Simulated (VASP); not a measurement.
Electronic-structure run of AlGaN2 (part 2 of 2)

Continued. System: AlGaN2 (P1, 16 atoms in the cell). Method: Kohn-Sham DFT of a periodic cell, LDA, VASP PAW LDA potentials, recommended, no spin polarisation (VASP 6.6.1); cutoff 300 eV, 3×3×3 k-mesh, Gaussian smearing of 0.02 eV. 

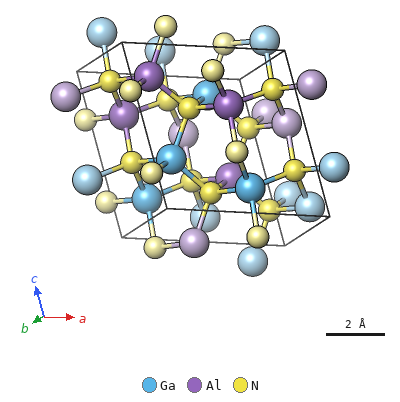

Fig. 1: The structure (ball-and-stick view of the cell of the calculation, set on other vectors, seen at an oblique angle; neighbours outside the cell are drawn fainter).

**Parts of OUTCAR, continued**
```
 k-point     3 :      -0.0000    0.3333   -0.0000
  band No.  band energies     occupation
      1      -9.3557      2.00000
      2      -8.5839      2.00000
      3      -8.4122      2.00000
      4      -8.2094      2.00000
      5      -8.1716      2.00000
      6      -8.1123      2.00000
      7      -7.7914      2.00000
      8      -7.6864      2.00000
      9      -6.7212      2.00000
     10      -6.6915      2.00000
     11      -6.6837      2.00000
     12      -6.6688      2.00000
     13      -6.6299      2.00000
     14      -6.6007      2.00000
     15      -6.5599      2.00000
     16      -6.5423      2.00000
     17      -6.5223      2.00000
     18      -6.5099      2.00000
     19      -6.4706      2.00000
     20      -6.4417      2.00000
     21      -6.4161      2.00000
     22      -6.2663      2.00000
     23      -5.9665      2.00000
     24      -5.7337      2.00000
     25      -5.6214      2.00000
     26      -5.5091      2.00000
     27      -5.1811      2.00000
     28      -4.9210      2.00000
     29      -0.0081      2.00000
     30       0.0443      2.00000
     31       0.4439      2.00000
     32       0.6997      2.00000
     33       0.9885      2.00000
     34       1.4393      2.00000
     35       1.6166      2.00000
     36       2.5888      2.00000
     37       2.8962      2.00000
     38       3.1368      2.00000
     39       3.2967      2.00000
     40       3.8590      2.00000
     41       3.9196      2.00000
     42       4.1882      2.00000
     43       4.3738      2.00000
     44       4.4977      2.00000
     45       4.6449      2.00000
     46       4.8697      2.00000
     47       4.9985      2.00000
     48       5.1859      2.00000
     49       5.3037      2.00000
     50       5.3645      2.00000
     51       6.0730      2.00000
     52       6.1491      2.00000
     53      11.5857      0.00000
     54      11.6780      0.00000
     55      12.1813      0.00000
     56      12.2795      0.00000
     57      12.6824      0.00000
     58      13.2728      0.00000
     59      13.4676      0.00000
     60      13.6825      0.00000
     61      14.4954      0.00000
     62      14.8789      0.00000
     63      15.0648      0.00000
     64      15.5081      0.00000

 k-point     4 :       0.3333    0.3333   -0.0000
  band No.  band energies     occupation
      1      -8.8469      2.00000
      2      -8.7612      2.00000
      3      -8.5901      2.00000
      4      -8.4124      2.00000
      5      -8.1558      2.00000
      6      -8.0376      2.00000
      7      -7.8577      2.00000
      8      -7.6931      2.00000
      9      -6.7043      2.00000
     10      -6.6974      2.00000
     11      -6.6671      2.00000
     12      -6.6471      2.00000
     13      -6.6211      2.00000
     14      -6.6076      2.00000
     15      -6.5753      2.00000
     16      -6.5490      2.00000
     17      -6.5246      2.00000
     18      -6.5011      2.00000
     19      -6.4631      2.00000
     20      -6.4406      2.00000
     21      -6.4048      2.00000
     22      -6.3654      2.00000
     23      -6.2314      2.00000
     24      -5.9274      2.00000
     25      -5.5555      2.00000
     26      -5.4082      2.00000
     27      -5.1655      2.00000
     28      -4.7671      2.00000
     29       0.1373      2.00000
     30       0.3322      2.00000
     31       0.6050      2.00000
     32       0.9346      2.00000
     33       1.2936      2.00000
     34       1.6969      2.00000
     35       2.2469      2.00000
     36       2.4328      2.00000
     37       2.5914      2.00000
     38       2.8403      2.00000
     39       2.9850      2.00000
     40       3.3304      2.00000
     41       3.3626      2.00000
     42       4.1327      2.00000
     43       4.4859      2.00000
     44       4.6879      2.00000
     45       4.7989      2.00000
     46       4.8352      2.00000
     47       5.0283      2.00000
     48       5.0828      2.00000
     49       5.3423      2.00000
     50       5.4326      2.00000
     51       5.5423      2.00000
     52       5.9115      2.00000
     53      12.1007      0.00000
     54      12.3553      0.00000
     55      12.4602      0.00000
     56      12.5632      0.00000
     57      12.8714      0.00000
     58      13.0471      0.00000
     59      13.3132      0.00000
     60      13.5280      0.00000
     61      13.8467      0.00000
     62      14.6931      0.00000
     63      15.0536      0.00000
     64      15.3521      0.00000

 k-point     5 :      -0.3333    0.3333   -0.0000
  band No.  band energies     occupation
      1      -9.3918      2.00000
      2      -8.6543      2.00000
      3      -8.4170      2.00000
      4      -8.3170      2.00000
      5      -8.1475      2.00000
      6      -8.0067      2.00000
      7      -7.7654      2.00000
      8      -7.6727      2.00000
      9      -6.7097      2.00000
     10      -6.7072      2.00000
     11      -6.6794      2.00000
     12      -6.6584      2.00000
     13      -6.6289      2.00000
     14      -6.6100      2.00000
     15      -6.5604      2.00000
     16      -6.5488      2.00000
     17      -6.5148      2.00000
     18      -6.5012      2.00000
     19      -6.4455      2.00000
     20      -6.4187      2.00000
     21      -6.3929      2.00000
     22      -6.2943      2.00000
     23      -5.8685      2.00000
     24      -5.7641      2.00000
     25      -5.5469      2.00000
     26      -5.3205      2.00000
     27      -5.1221      2.00000
     28      -5.0306      2.00000
     29      -0.5106      2.00000
     30      -0.3025      2.00000
     31       0.0135      2.00000
     32       0.3511      2.00000
     33       0.8937      2.00000
     34       1.1667      2.00000
     35       1.3712      2.00000
     36       2.7730      2.00000
     37       2.9176      2.00000
     38       3.7488      2.00000
     39       3.8987      2.00000
     40       3.9186      2.00000
     41       4.1778      2.00000
     42       4.3388      2.00000
     43       4.5654      2.00000
     44       4.6103      2.00000
     45       5.0168      2.00000
     46       5.0365      2.00000
     47       5.3185      2.00000
     48       5.4779      2.00000
     49       5.6818      2.00000
     50       5.7312      2.00000
     51       6.1104      2.00000
     52       6.1574      2.00000
     53      11.0786      0.00000
     54      11.5591      0.00000
     55      11.5785      0.00000
     56      11.6779      0.00000
     57      11.9372      0.00000
     58      12.0362      0.00000
     59      12.2882      0.00000
     60      12.5795      0.00000
     61      14.3546      0.00000
     62      14.8280      0.00000
     63      15.3211      0.00000
     64      15.6193      0.00000

 [... the levels of 8 k-points are left out ...]

 k-point    14 :      -0.3333   -0.3333    0.3333
  band No.  band energies     occupation
      1      -8.9241      2.00000
      2      -8.5739      2.00000
      3      -8.4903      2.00000
      4      -8.2717      2.00000
      5      -8.2349      2.00000
      6      -8.1576      2.00000
      7      -7.8977      2.00000
      8      -7.7187      2.00000
      9      -6.7073      2.00000
     10      -6.6808      2.00000
     11      -6.6727      2.00000
     12      -6.6552      2.00000
     13      -6.6295      2.00000
     14      -6.5868      2.00000
     15      -6.5741      2.00000
     16      -6.5414      2.00000
     17      -6.5331      2.00000
     18      -6.5008      2.00000
     19      -6.4705      2.00000
     20      -6.4577      2.00000
     21      -6.4186      2.00000
     22      -6.2742      2.00000
     23      -6.1501      2.00000
     24      -6.0132      2.00000
     25      -5.9461      2.00000
     26      -5.4122      2.00000
     27      -5.1740      2.00000
     28      -4.8782      2.00000
     29       0.4889      2.00000
     30       0.8034      2.00000
     31       1.2447      2.00000
     32       1.3195      2.00000
     33       1.5837      2.00000
     34       1.6989      2.00000
     35       2.0440      2.00000
     36       2.1604      2.00000
     37       2.4729      2.00000
     38       2.8127      2.00000
     39       3.4498      2.00000
     40       3.4829      2.00000
     41       3.6010      2.00000
     42       4.1642      2.00000
     43       4.2397      2.00000
     44       4.2810      2.00000
     45       4.3471      2.00000
     46       4.4086      2.00000
     47       4.7825      2.00000
     48       4.8276      2.00000
     49       4.8548      2.00000
     50       4.8833      2.00000
     51       5.4385      2.00000
     52       5.6622      2.00000
     53      11.3723      0.00000
     54      12.7447      0.00000
     55      12.7777      0.00000
     56      12.9659      0.00000
     57      13.1069      0.00000
     58      13.1960      0.00000
     59      13.9674      0.00000
     60      14.6304      0.00000
     61      14.7647      0.00000
     62      14.9811      0.00000
     63      15.1774      0.00000
     64      15.2294      0.00000
 [bands above 64 left out]

------------------------ aborting loop because EDIFF is reached ----------------------------------------

  FORCE on cell =-STRESS in cart. coord.  units (eV):
  Direction    XX          YY          ZZ          XY          YZ          ZX
  --------------------------------------------------------------------------------------
  -------------------------------------------------------------------------------------
  Total       -6.8734284     -6.8563221     -6.2698717     -0.0320988      0.0393746     -0.0095521
  in kB      -69.0154384    -68.8436755    -62.9551837     -0.3223009      0.3953571     -0.0959120
  external PRESSURE =     -66.9380992 kB  Pullay stress =       0.0000000 kB

 VOLUME and BASIS-vectors are now :
 -----------------------------------------------------------------------------
  energy-cutoff  :      300.00
  volume of cell :      159.57
      direct lattice vectors                 reciprocal lattice vectors
     3.055469328  0.000016568  4.935293068     0.163668655  0.094547966  0.101293656
     3.055833528 -0.002196844 -4.935515964     0.163661281  0.094593639 -0.101323991
    -3.057539453  5.291401826  0.001304021     0.000067435  0.189024813 -0.000042384

 POSITION                                       TOTAL-FORCE (eV/Angst)
 -----------------------------------------------------------------------------------
      1.52164      0.87417     -2.47385        -0.001806     -0.003174     -0.001467
      1.53184      0.88127      2.48615         0.000781     -0.001322      0.000177
      0.00169      1.77386      0.00816        -0.002006     -0.002887     -0.001729
     -1.52706      4.39951      0.00968        -0.001044      0.000725      0.000967
     -0.00649      3.52779     -2.48017        -0.000783      0.000034      0.003628
      0.00288      3.53479      2.48010        -0.000382     -0.000438      0.000677
      3.05515      1.77072     -0.00236         0.002050     -0.001814      0.000131
      1.52581      4.39810     -0.00259         0.001154      0.003072      0.003490
      1.55299      0.89211     -0.58197         0.041352      0.022496      0.013721
      0.02452      3.54543     -0.63716         0.041807      0.028069     -0.038171
      4.55765      0.86298     -0.55204        -0.034013     -0.018967      0.031960
      3.02798      3.51305     -0.60693        -0.037123     -0.018497     -0.017827
      3.05790      1.79843     -3.04157        -0.002932      0.041432      0.020334
      3.05156      1.79568      1.84438        -0.002069      0.039051     -0.036002
      1.52968      4.37394     -3.03245        -0.003579     -0.046264      0.037755
      1.52255      4.37087      1.85329        -0.001408     -0.041515     -0.017643
 -----------------------------------------------------------------------------------
    total drift:                                0.000051     -0.000441     -0.001378

  FREE ENERGIE OF THE ION-ELECTRON SYSTEM (eV)
  ---------------------------------------------------
  free  energy   TOTEN  =      -120.7410238428 eV

  energy  without entropy=     -120.7410238428  energy(sigma->0) =     -120.74102384
```

**CONTCAR**
```
AlGaN2
   1.00000000000000
     3.0554693280000000    0.0000165683000000    4.9352930681000000
     3.0558335280000000   -0.0021968444000000   -4.9355159640000004
    -3.0575394531000000    5.2914018264999996    0.0013040215000000
  Ga              Al              N
     4     4     8
Direct
     0.0811109865287918    0.5823856011027786    0.1654479694489481
     0.5858679240396540    0.0821595760336606    0.1665806489899992
     0.1688183684347777    0.1672456217053977    0.3353032771803797
     0.1670132682936867    0.1652649781634707    0.8315122824750816
     0.0812582639542327    0.5839458077350628    0.6669450304513092
     0.5858967627732312    0.0835458936544740    0.6680582662777468
     0.6672108582450065    0.6677464540050195    0.3349160820650425
     0.6652952587338348    0.6660104640357929    0.8314531324862173
     0.2795738646194437    0.3975201700524380    0.1687610136665043
     0.2746866417873761    0.4039481900206496    0.6702035108692357
     0.7716191221043687    0.8834781596737216    0.1634553886687300
     0.7662587007912833    0.8893713057162813    0.6642832852377936
     0.3624279853874981    0.9787640722313000    0.3402825765571791
     0.8560459634812574    0.4824014763601241    0.3395551227446560
     0.3567392881123439    0.9713554858930067    0.8270146124732349
     0.8501767627132182    0.4748567236168100    0.8262278004079420

  0.00000000E+00  0.00000000E+00  0.00000000E+00
  0.00000000E+00  0.00000000E+00  0.00000000E+00
  0.00000000E+00  0.00000000E+00  0.00000000E+00
  0.00000000E+00  0.00000000E+00  0.00000000E+00
  0.00000000E+00  0.00000000E+00  0.00000000E+00
  0.00000000E+00  0.00000000E+00  0.00000000E+00
  0.00000000E+00  0.00000000E+00  0.00000000E+00
  0.00000000E+00  0.00000000E+00  0.00000000E+00
  0.00000000E+00  0.00000000E+00  0.00000000E+00
  0.00000000E+00  0.00000000E+00  0.00000000E+00
  0.00000000E+00  0.00000000E+00  0.00000000E+00
  0.00000000E+00  0.00000000E+00  0.00000000E+00
  0.00000000E+00  0.00000000E+00  0.00000000E+00
  0.00000000E+00  0.00000000E+00  0.00000000E+00
  0.00000000E+00  0.00000000E+00  0.00000000E+00
  0.00000000E+00  0.00000000E+00  0.00000000E+00
```

The run was set up as follows.

**INCAR**
```
ALGO = Normal ; EDIFF = 1E-7
ENCUT = 300 ; GGA = CA
ISIF = 2 ; ISMEAR = 0
LASPH = True ; LCHARG = False
LREAL = False ; LWAVE = False
NBANDS = 66 ; NELM = 100
PREC = Accurate ; SIGMA = 0.02
```

**KPOINTS**
```
k-points
0
Gamma
  3 3 3
```

**KPOINTS_OPT**
```
path GYTZGXA1Y,TX1,XAZ,LG
15
line-mode
reciprocal
 0.0000000000  0.0000000000  0.0000000000  G
 0.5000000000 -0.5000000000  0.0000000000  Y

 0.5000000000 -0.5000000000  0.0000000000  Y
 0.5000000000 -0.5000000000 -0.5000000000  T

 0.5000000000 -0.5000000000 -0.5000000000  T
 0.0000000000  0.0000000000 -0.5000000000  Z

 0.0000000000  0.0000000000 -0.5000000000  Z
 0.0000000000  0.0000000000  0.0000000000  G

 0.0000000000  0.0000000000  0.0000000000  G
 0.4305535068  0.4305535068 -0.4305535068  X

 0.4305535068  0.4305535068 -0.4305535068  X
 0.7361131614 -0.2638868386 -0.2361131614  A1

 0.7361131614 -0.2638868386 -0.2361131614  A1
 0.5000000000 -0.5000000000  0.0000000000  Y

 0.5000000000 -0.5000000000 -0.5000000000  T
 0.5694464932 -0.4305535068 -0.5694464932  X1

 0.4305535068  0.4305535068 -0.4305535068  X
 0.2638868386  0.2638868386 -0.7638868386  A

 0.2638868386  0.2638868386 -0.7638868386  A
 0.0000000000  0.0000000000 -0.5000000000  Z

 0.5000000000  0.0000000000 -0.5000000000  L
 0.0000000000  0.0000000000  0.0000000000  G
```

**POSCAR**
```
AlGaN2                                  
1.0
    3.0554693280      0.0000165683      4.9352930681
    3.0558335280     -0.0021968444     -4.9355159640
   -3.0575394531      5.2914018265      0.0013040215
  Ga              Al              N             
     4     4     8
Direct
     0.0811109865287932    0.5823856011027807    0.1654479694489461
     0.5858679240396556    0.0821595760336622    0.1665806489900002
     0.1688183684347759    0.1672456217053945    0.3353032771803801
     0.1670132682936840    0.1652649781634735    0.8315122824750839
     0.0812582639542345    0.5839458077350609    0.6669450304513070
     0.5858967627732347    0.0835458936544773    0.6680582662777484
     0.6672108582450047    0.6677464540050175    0.3349160820650454
     0.6652952587338361    0.6660104640357930    0.8314531324862182
     0.2795738646194437    0.3975201700524352    0.1687610136665055
     0.2746866417873775    0.4039481900206502    0.6702035108692369
     0.7716191221043722    0.8834781596737245    0.1634553886687289
     0.7662587007912863    0.8893713057162843    0.6642832852377915
     0.3624279853874959    0.9787640722312968    0.3402825765571822
     0.8560459634812592    0.4824014763601251    0.3395551227446540
     0.3567392881123413    0.9713554858930044    0.8270146124732315
     0.8501767627132173    0.4748567236168079    0.8262278004079400
```

Run as:
```bash
cat potpaw_LDA.64/Ga_d/POTCAR potpaw_LDA.64/Al/POTCAR potpaw_LDA.64/N/POTCAR > POTCAR
mpirun -np 1 vasp_std > vasp.out
```

**Summary**

```json
{"quantity": "outcome", "value": "converged"}
{"quantity": "space group (tolerance 0.01 Å)", "value": "P1 (1)"}
{"quantity": "electrons treated", "value": "104"}
{"quantity": "free energy", "value": "−120.7410 eV"}
{"quantity": "Fermi energy of the self-consistent step", "value": "6.584 eV"}
{"quantity": "gap on the k-point mesh", "value": "3.55 eV"}
{"quantity": "gap on the band path", "value": "3.55 eV"}
{"quantity": "pressure", "value": "−6.69 GPa"}
{"quantity": "largest force (length of the vector)", "value": "0.063 eV/Å"}
{"quantity": "hardware", "value": "1 thread of Intel Xeon (Sapphire Rapids), 256 GiB of memory available, shared host"}
{"quantity": "wall time", "value": "10 min"}
{"quantity": "peak memory", "value": "0.22 GiB"}
```

**Notes**

The cell is under a tension of 6.7 GPa at this level, so it is not at its volume of zero pressure.

Follow-up:

A setting needs another look in the VASP run above. ENCUT = 300 eV lies below the default cutoff (ENMAX) of the N potential. An incomplete basis shows most in the stress, where it acts as a false pressure (Pulay stress), and so also in a relaxed cell. The usual choice for stresses is about 1.3 times the largest ENMAX.

So the calculation was run again with this line in the INCAR, all else as before:

```
ENCUT = 520
```

|  | first run | second run |
| --- | --- | --- |
| pressure (GPa) | -6.69 | 16.32 |
| gap on the k mesh (eV) | 3.55 | 3.70 |
| largest force on an atom (eV/Å) | 0.063 | 0.047 |

With the change the pressure rises by 23.01 GPa and the gap rises by 0.15 eV. As far as this setting goes, the second run's values are the better ones. The other settings and the input cell are as before, and weren't tested. The first pressure is no guide to how far the cell lies from equilibrium.

Both runs used VASP 6.6.1, the later one in a build with local bug fixes that don't change this comparison. The second took 28 min on one core of an Intel Xeon Platinum 8375C, on a shared host.
